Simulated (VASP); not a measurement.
# Run report: Ni, single-point calculation

System: Ni (Fm-3m, 1 atom in the cell).
Method: Kohn-Sham DFT of a periodic cell, PBE, VASP PAW PBE potentials, recommended, spin-polarised (VASP 6.6.1).

The structure derives from an entry of the Crystallography Open Database.

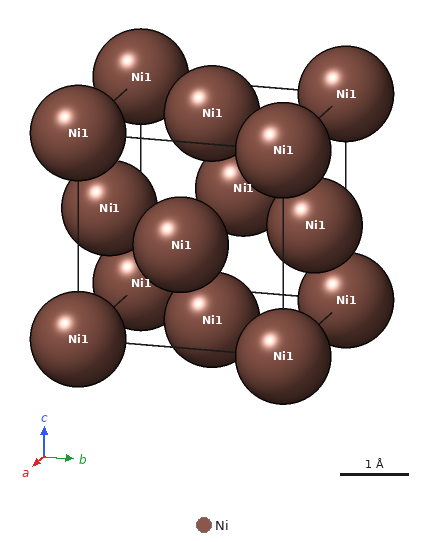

Figure 1. The structure as given in the input (spheres-only view of the cell 4 times as large as that of the calculation, set on its symmetry axes, seen slightly off an axis; atoms are numbered from 1 in the order of the input).

### Summary

- outcome: converged
- space group (tolerance 0.01 Å): Fm-3m (225)
- electrons treated: 10
- free energy: −4.3477 eV
- Fermi energy: 13.844 eV
- gap on the k-point mesh: none (metallic)
- net moment of the cell: 0.45 μB
- pressure: −39.38 GPa
- largest force (length of the vector): under 0.001 eV/Å
- hardware: 1 thread of Intel Xeon (Granite Rapids), 64 GiB of memory available, shared host
- wall time: 5.6 s
- peak memory: 0.11 GiB

The cell is under a tension of 39 GPa at this level, so it is not at its volume of zero pressure.

### INCAR
```
PREC = Accurate
ENCUT = 200
EDIFF = 1E-7
ISMEAR = 0
SIGMA = 0.1
LREAL = F
LASPH = T
NELM = 150
ALGO = Normal
ISIF = 2
LWAVE = F
LCHARG = F
ISPIN = 2
MAGMOM = 0.8
LORBIT = 11
LMAXMIX = 4
GGA = PE
```

### KPOINTS
```
Automatic mesh
0
Gamma
  20 20 20
```

### POSCAR
```
Ni                                      
1.0
   -0.0000000000      1.5990137694      1.5990137694
    1.5990137694      0.0000000000      1.5990137694
    1.5990137694      1.5990137694      0.0000000000
  Ni            
     1
Direct
     0.0000000000000000    0.0000000000000000    0.0000000000000000
```

Run as:
```bash
mpirun -np 1 vasp_std > vasp.out
```

### OSZICAR
```
N       E                     dE             d eps       ncg     rms          rms(c)
DAV:   1     0.460442200814E+01    0.46044E+01   -0.28272E+03  9980   0.633E+02
DAV:   2    -0.557043360584E+01   -0.10175E+02   -0.96241E+01  9404   0.897E+01
DAV:   3    -0.562344880211E+01   -0.53015E-01   -0.52972E-01 10043   0.682E+00
DAV:   4    -0.562353194352E+01   -0.83141E-04   -0.83139E-04  9907   0.254E-01
DAV:   5    -0.562353232195E+01   -0.37843E-06   -0.37763E-06  9719   0.138E-02    0.146E+01
DAV:   6    -0.444119298019E+01    0.11823E+01   -0.11105E+01  9624   0.424E+01    0.271E+00
DAV:   7    -0.436426362277E+01    0.76929E-01   -0.47629E-01  9419   0.855E+00    0.219E+00
DAV:   8    -0.434827614447E+01    0.15987E-01   -0.11634E-02 10554   0.782E-01    0.406E-01
DAV:   9    -0.434769030778E+01    0.58584E-03   -0.39406E-04 10229   0.186E-01    0.607E-02
DAV:  10    -0.434775154781E+01   -0.61240E-04   -0.20643E-05  9829   0.456E-02    0.415E-02
DAV:  11    -0.434774123312E+01    0.10315E-04   -0.11611E-06  9635   0.120E-02    0.192E-02
DAV:  12    -0.434773591721E+01    0.53159E-05   -0.46272E-07  7371   0.710E-03    0.367E-03
DAV:  13    -0.434773574313E+01    0.17408E-06   -0.38550E-08  4774   0.233E-03    0.165E-03
DAV:  14    -0.434773511729E+01    0.62584E-06   -0.33881E-08  4666   0.197E-03    0.274E-04
DAV:  15    -0.434773514783E+01   -0.30546E-07   -0.15667E-09  4635   0.393E-04
   1 F= -.43477351E+01 E0= -.43445586E+01  d E =-.635308E-02  mag=     0.4491
```

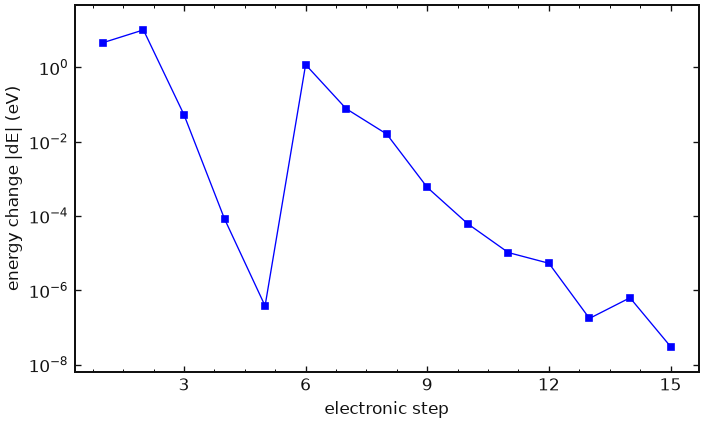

Figure 2. Convergence of the self-consistent field: energy change |dE| against the electronic step. It takes 15 electronic steps. The density is held fixed in the first few steps, and dE rises again when its update begins.

### Parts of OUTCAR
```
PREC = Accurate
   ENCUT = 200
   EDIFF = 1E-7
   ISMEAR = 0
   LREAL = F
   LASPH = T
   NELM = 150
   ISIF = 2
   ISPIN = 2
   LORBIT = 11
   GGA = PE

 ion  position               nearest neighbor table
   1  0.000  0.000  0.000-

  LATTYP: Found a face centered cubic cell.
 ALAT       =     3.1980275388

  Lattice vectors:

 A1 = (   0.0000000000,   1.5990137694,   1.5990137694)
 A2 = (   1.5990137694,   0.0000000000,   1.5990137694)
 A3 = (   1.5990137694,   1.5990137694,   0.0000000000)

Analysis of symmetry for initial positions (statically):
=====================================================================
 Subroutine PRICEL returns:
 Original cell was already a primitive cell.

 Routine SETGRP: Setting up the symmetry group for a
 face centered cubic supercell.

 Subroutine GETGRP returns: Found 48 space group operations
 (whereof 48 operations were pure point group operations)
 out of a pool of 48 trial point group operations.

The static configuration has the point symmetry O_h .

Analysis of symmetry for dynamics (positions and initial velocities):
=====================================================================
 Subroutine PRICEL returns:
 Original cell was already a primitive cell.

 Routine SETGRP: Setting up the symmetry group for a
 face centered cubic supercell.

 Subroutine GETGRP returns: Found 48 space group operations
 (whereof 48 operations were pure point group operations)
 out of a pool of 48 trial point group operations.

The dynamic configuration has the point symmetry O_h .

Analysis of structural, dynamic, and magnetic symmetry:
=====================================================================
 Subroutine PRICEL returns:
 Original cell was already a primitive cell.

 Routine SETGRP: Setting up the symmetry group for a
 face centered cubic supercell.

 Subroutine GETGRP returns: Found 48 space group operations
 (whereof 48 operations were pure point group operations)
 out of a pool of 48 trial point group operations.

The overall configuration has the point symmetry O_h .

 Subroutine INISYM returns: Found 48 space group operations
 (whereof 48 operations are pure point group operations),
 and found     1 'primitive' translations

----------------------------------------------------------------------------------------

                                     Primitive cell

  volume of cell :       8.1769

  direct lattice vectors                    reciprocal lattice vectors
     0.000000000  1.599013769  1.599013769    -0.312692742  0.312692742  0.312692742
     1.599013769  0.000000000  1.599013769     0.312692742 -0.312692742  0.312692742
     1.599013769  1.599013769  0.000000000     0.312692742  0.312692742 -0.312692742

  length of vectors
     2.261346959  2.261346959  2.261346959     0.541599716  0.541599716  0.541599716

  position of ions in fractional coordinates (direct lattice)
     0.000000000  0.000000000  0.000000000

  ion indices of the primitive-cell ions
   primitive index   ion index
                 1           1

----------------------------------------------------------------------------------------

 KPOINTS: Automatic mesh

Automatic generation of k-mesh.
 Grid dimensions read from file:
 generate k-points for:   20   20   20

 Generating k-lattice:

  Cartesian coordinates                     Fractional coordinates (reciprocal lattice)
    -0.015634637  0.015634637  0.015634637     0.050000000  0.000000000  0.000000000
     0.015634637 -0.015634637  0.015634637     0.000000000  0.050000000  0.000000000
     0.015634637  0.015634637 -0.015634637     0.000000000  0.000000000  0.050000000

  Length of vectors
     0.027079986  0.027079986  0.027079986

  Shift w.r.t. Gamma in fractional coordinates (k-lattice)
     0.000000000  0.000000000  0.000000000

 Subroutine IBZKPT returns following result:
 ===========================================

 Found    256 irreducible k-points:

 Following reciprocal coordinates:
            Coordinates               Weight
  0.000000  0.000000  0.000000      1.000000
  0.050000  0.000000  0.000000      8.000000
  0.100000  0.000000  0.000000      8.000000
  0.150000  0.000000  0.000000      8.000000
  0.200000  0.000000  0.000000      8.000000
  0.250000  0.000000  0.000000      8.000000
  0.300000  0.000000  0.000000      8.000000
  0.350000  0.000000  0.000000      8.000000
  0.400000  0.000000  0.000000      8.000000
  0.450000  0.000000  0.000000      8.000000
  0.500000  0.000000  0.000000      4.000000
  0.050000  0.050000  0.000000      6.000000
  0.100000  0.050000  0.000000     24.000000
  0.150000  0.050000  0.000000     24.000000
  0.200000  0.050000  0.000000     24.000000
  0.250000  0.050000  0.000000     24.000000
  0.300000  0.050000  0.000000     24.000000
  0.350000  0.050000  0.000000     24.000000
  0.400000  0.050000  0.000000     24.000000
  0.450000  0.050000  0.000000     24.000000
  0.500000  0.050000  0.000000     24.000000
 -0.450000  0.050000  0.000000     24.000000
 -0.400000  0.050000  0.000000     24.000000
 -0.350000  0.050000  0.000000     24.000000
 [... further k-points ...]
   k-points           NKPTS =    256   k-points in BZ     NKDIM =    256   number of bands    NBANDS=      9
   number of dos      NEDOS =    301   number of ions     NIONS =      1
   total plane-waves  NPLWV =   1000
   dimension x,y,z NGX =    10 NGY =   10 NGZ =   10
   dimension x,y,z NGXF=    20 NGYF=   20 NGZF=   20
   ions per type =               1
   NGX,Y,Z   is equivalent  to a cutoff of   7.35,  7.35,  7.35 a.u.
   NGXF,Y,Z  is equivalent  to a cutoff of  14.70, 14.70, 14.70 a.u.
 SYSTEM =  unknown system
   PREC   = accura    normal or accurate (medium, high low for compatibility)
   ISTART =      0    job   : 0-new  1-cont  2-samecut
   ICHARG =      2    charge: 1-file 2-atom 10-const
   ISPIN  =      2    spin polarized calculation?
   LNONCOLLINEAR =      F non collinear calculations
   LSORBIT =      F    spin-orbit coupling
   LASPH  =      T    aspherical Exc in radial PAW
   ENCUT  =  200.0 eV  14.70 Ry    3.83 a.u.   2.61  2.61  2.61*2*pi/ulx,y,z
   NELM   =    150;   NELMIN=  2; NELMDL= -5     # of ELM steps
   EDIFF  = 0.1E-06   stopping-criterion for ELM
   LREAL  =      F    real-space projection
   EDIFFG = 0.1E-05   stopping-criterion for IOM
   NSW    =      0    number of steps for IOM
   IBRION =     -1    ionic relax: 0-MD 1-quasi-New 2-CG
   NFREE  =      0    steps in history (QN), initial steepest desc. (CG)
   ISIF   =      2    stress and relaxation
   ISYM   =      2    0-nonsym 1-usesym 2-fastsym
   POTIM  = 0.5000    time-step for ionic-motion
   TEBEG  =    0.0;   TEEND  =   0.0 temperature during run
   PSTRESS=    0.0 pullay stress
   NELECT =      10.0000    total number of electrons
   NUPDOWN=      -1.0000    fix difference up-down
   EMIN   =  10.00;   EMAX   =-10.00  energy-range for DOS
   EFERMI =   0.00;   METHOD = LEGACY
   ISMEAR =     0;   SIGMA  =   0.10  broadening in eV -4-tet -1-fermi 0-gaus
   EFERMI_NEDOS =   21; number of points for ismear=-14 and -15
   IALGO  =     38    algorithm
   IMIX   =      4    mixing-type and parameters
     AMIX     =   0.40;   BMIX     =  1.00
     AMIX_MAG =   1.60;   BMIX_MAG =  1.00
  volume/ion in A,a.u.               =       8.18        55.18
  Fermi-wavevector in a.u.,A,eV,Ry     =   1.750704  3.308350 41.701355  3.064963
  Thomas-Fermi vector in A             =   2.821371
   LORBIT       =     11    0 simple, 1 ext, 2 COOP (PROOUT), +10 PAW based schemes
   GGA     = PE    functional components
   LHFCALC =     F    Hartree Fock is set to
   AEXX    =    0.0000 exact exchange contribution
   IVDW    =     0    specifies the selected vdW correction
   LEPSILON=     F    determine dielectric tensor
   LRPA    =     F    only Hartree local field effects (RPA)
 spin polarized calculation
 Gauss-broadening in eV      SIGMA  =   0.10
  energy-cutoff  :      200.00
  volume of cell :        8.18
 maximum number of plane-waves:        59
   NGX =  5   NGY =  5   NGZ =  5

 number of electron      10.0000006 magnetization       0.4491030

 Free energy of the ion-electron system (eV)
  ---------------------------------------------------
  ext. energy  EPLUGINS =         0.00000000
  ---------------------------------------------------
  free energy    TOTEN  =        -4.34773515 eV

  energy without entropy =       -4.34138207  energy(sigma->0) =       -4.34455861

 E-fermi :  13.8442     XC(G=0): -15.0206

 val. band max:       13.8403518178   @ k =   0.4500   0.3500   0.0000
 cond. band min:      13.8465753341   @ k =  -0.4000   0.1000   0.0000
 fundamental gap:      0.0062235163
 Fermi energy:        13.8442418454

 spin component 1

 k-point     1 :       0.0000    0.0000    0.0000
  band No.  band energies     occupation
      1       2.8858      1.00000
      2      10.3978      1.00000
      3      10.3978      1.00000
      4      10.3978      1.00000
      5      12.1470      1.00000
      6      12.1470      1.00000
      7      40.2894      0.00000
      8      46.4242      0.00000
      9      46.4243      0.00000

 k-point     2 :       0.0500    0.0000    0.0000
  band No.  band energies     occupation
      1       3.0076      1.00000
      2      10.3595      1.00000
      3      10.4312      1.00000
      4      10.4312      1.00000
      5      12.1334      1.00000
      6      12.1334      1.00000
      7      40.1605      0.00000
      8      44.9402      0.00000
      9      46.3150      0.00000

 k-point     3 :       0.1000    0.0000    0.0000
  band No.  band energies     occupation
      1       3.3671      1.00000
      2      10.2549      1.00000
      3      10.5217      1.00000
      4      10.5217      1.00000
      5      12.1026      1.00000
      6      12.1026      1.00000
      7      39.3911      0.00000
      8      42.8406      0.00000
      9      46.0463      0.00000

 k-point     4 :       0.1500    0.0000    0.0000
  band No.  band energies     occupation
      1       3.9446      1.00000
      2      10.1666      1.00000
      3      10.6379      1.00000
      4      10.6379      1.00000
      5      12.0863      1.00000
      6      12.0863      1.00000
      7      37.4595      0.00000
      8      41.8411      0.00000
      9      45.7221      0.00000

 k-point     5 :       0.2000    0.0000    0.0000
  band No.  band energies     occupation
      1       4.6957      1.00000
      2      10.0285      1.00000
      3      10.7273      1.00000
      4      10.7273      1.00000
      5      12.1358      1.00000
      6      12.1358      1.00000
      7      34.6776      0.00000
      8      41.3547      0.00000
      9      45.4106      0.00000

 [... the levels of 18 k-points are left out ...]

 k-point    24 :      -0.3500    0.0500    0.0000
  band No.  band energies     occupation
      1       7.0759      1.00000
      2      10.5732      1.00000
      3      10.6173      1.00000
      4      11.0093      1.00000
      5      13.0750      1.00000
      6      13.5860      0.99987
      7      25.9493      0.00000
      8      38.9581      0.00000
      9      42.9626      0.00000

 [... further k-points ...]

 spin component 2

 k-point     1 :       0.0000    0.0000    0.0000
  band No.  band energies     occupation
      1       2.8807      1.00000
      2      10.9346      1.00000
      3      10.9346      1.00000
      4      10.9346      1.00000
      5      12.5577      1.00000
      6      12.5577      1.00000
      7      40.2008      0.00000
      8      46.3988      0.00000
      9      46.3989      0.00000

 k-point     2 :       0.0500    0.0000    0.0000
  band No.  band energies     occupation
      1       3.0027      1.00000
      2      10.8934      1.00000
      3      10.9687      1.00000
      4      10.9687      1.00000
      5      12.5435      1.00000
      6      12.5435      1.00000
      7      40.0832      0.00000
      8      44.9244      0.00000
      9      46.2981      0.00000

 k-point     3 :       0.1000    0.0000    0.0000
  band No.  band energies     occupation
      1       3.3629      1.00000
      2      10.7801      1.00000
      3      11.0601      1.00000
      4      11.0601      1.00000
      5      12.5121      1.00000
      6      12.5121      1.00000
      7      39.3655      0.00000
      8      42.8050      0.00000
      9      46.0490      0.00000

 k-point     4 :       0.1500    0.0000    0.0000
  band No.  band energies     occupation
      1       3.9428      1.00000
      2      10.6742      1.00000
      3      11.1727      1.00000
      4      11.1727      1.00000
      5      12.5002      1.00000
      6      12.5002      1.00000
      7      37.4993      0.00000
      8      41.7705      0.00000
      9      45.7464      0.00000

 k-point     5 :       0.2000    0.0000    0.0000
  band No.  band energies     occupation
      1       4.7019      1.00000
      2      10.5119      1.00000
      3      11.2470      1.00000
      4      11.2470      1.00000
      5      12.5664      1.00000
      6      12.5665      1.00000
      7      34.7597      0.00000
      8      41.2778      0.00000
      9      45.4542      0.00000

 [... the levels of 18 k-points are left out ...]

 k-point    24 :      -0.3500    0.0500    0.0000
  band No.  band energies     occupation
      1       7.2819      1.00000
      2      10.9964      1.00000
      3      11.0582      1.00000
      4      11.2447      1.00000
      5      13.5841      0.99988
      6      14.0705      0.00069
      7      26.1510      0.00000
      8      38.9000      0.00000
      9      43.0255      0.00000

 [... further k-points ...]

------------------------ aborting loop because EDIFF is reached ----------------------------------------

  FORCE on cell =-STRESS in cart. coord.  units (eV):
  Direction    XX          YY          ZZ          XY          YZ          ZX
  --------------------------------------------------------------------------------------
  -------------------------------------------------------------------------------------
  Total       -2.0095802     -2.0095802     -2.0095802      0.0000000      0.0000000      0.0000000
  in kB     -393.7579368   -393.7579368   -393.7579368      0.0000000      0.0000000      0.0000000
  external PRESSURE =    -393.7579368 kB  Pullay stress =       0.0000000 kB

 VOLUME and BASIS-vectors are now :
 -----------------------------------------------------------------------------
  energy-cutoff  :      200.00
  volume of cell :        8.18
      direct lattice vectors                 reciprocal lattice vectors
     0.000000000  1.599013769  1.599013769    -0.312692742  0.312692742  0.312692742
     1.599013769  0.000000000  1.599013769     0.312692742 -0.312692742  0.312692742
     1.599013769  1.599013769  0.000000000     0.312692742  0.312692742 -0.312692742

 POSITION                                       TOTAL-FORCE (eV/Angst)
 -----------------------------------------------------------------------------------
      0.00000      0.00000      0.00000        -0.000000     -0.000000      0.000000
 -----------------------------------------------------------------------------------
    total drift:                                0.000000      0.000000      0.000000

  FREE ENERGIE OF THE ION-ELECTRON SYSTEM (eV)
  ---------------------------------------------------
  free  energy   TOTEN  =        -4.3477351478 eV

  energy  without entropy=       -4.3413820691  energy(sigma->0) =       -4.34455861

 total charge

# of ion       s       p       d       tot
------------------------------------------
    1        0.640   0.802   8.677  10.120

 magnetization (x)

# of ion       s       p       d       tot
------------------------------------------
    1       -0.007  -0.023   0.475   0.445
```

### CONTCAR
```
Ni
   1.00000000000000
     0.0000000000000000    1.5990137694000000    1.5990137694000000
     1.5990137694000000    0.0000000000000000    1.5990137694000000
     1.5990137694000000    1.5990137694000000    0.0000000000000000
  Ni
     1
Direct
     0.0000000000000000    0.0000000000000000    0.0000000000000000

  0.00000000E+00  0.00000000E+00  0.00000000E+00
```

Refining the calculation:

A setting needs another look in the VASP run above. ENCUT = 200 eV lies below the default cutoff (ENMAX) of the Ni potential. An incomplete basis shows most in the stress, where it acts as a false pressure (Pulay stress), and so also in a relaxed cell. The usual choice for stresses is about 1.3 times the largest ENMAX.

The run was repeated with this line in the INCAR, and nothing else changed:

```
ENCUT = 360
```

|  | first run | second run |
| --- | --- | --- |
| pressure (GPa) | -39.38 | 111.99 |
| size of the cell's net moment (μB) | 0.45 | 0.55 |

With the change the pressure rises by 151.37 GPa and the net moment rises by 0.10 μB. As far as this setting goes, the second run's values are the better ones. The other settings and the input cell are as before, and weren't tested. The first pressure is no guide to how far the cell lies from equilibrium.

Both runs used VASP 6.6.1, the later one in a build with local bug fixes that don't change this comparison. The second took 8.1 s on one core of an Intel Xeon 6975P-C, on a shared host.
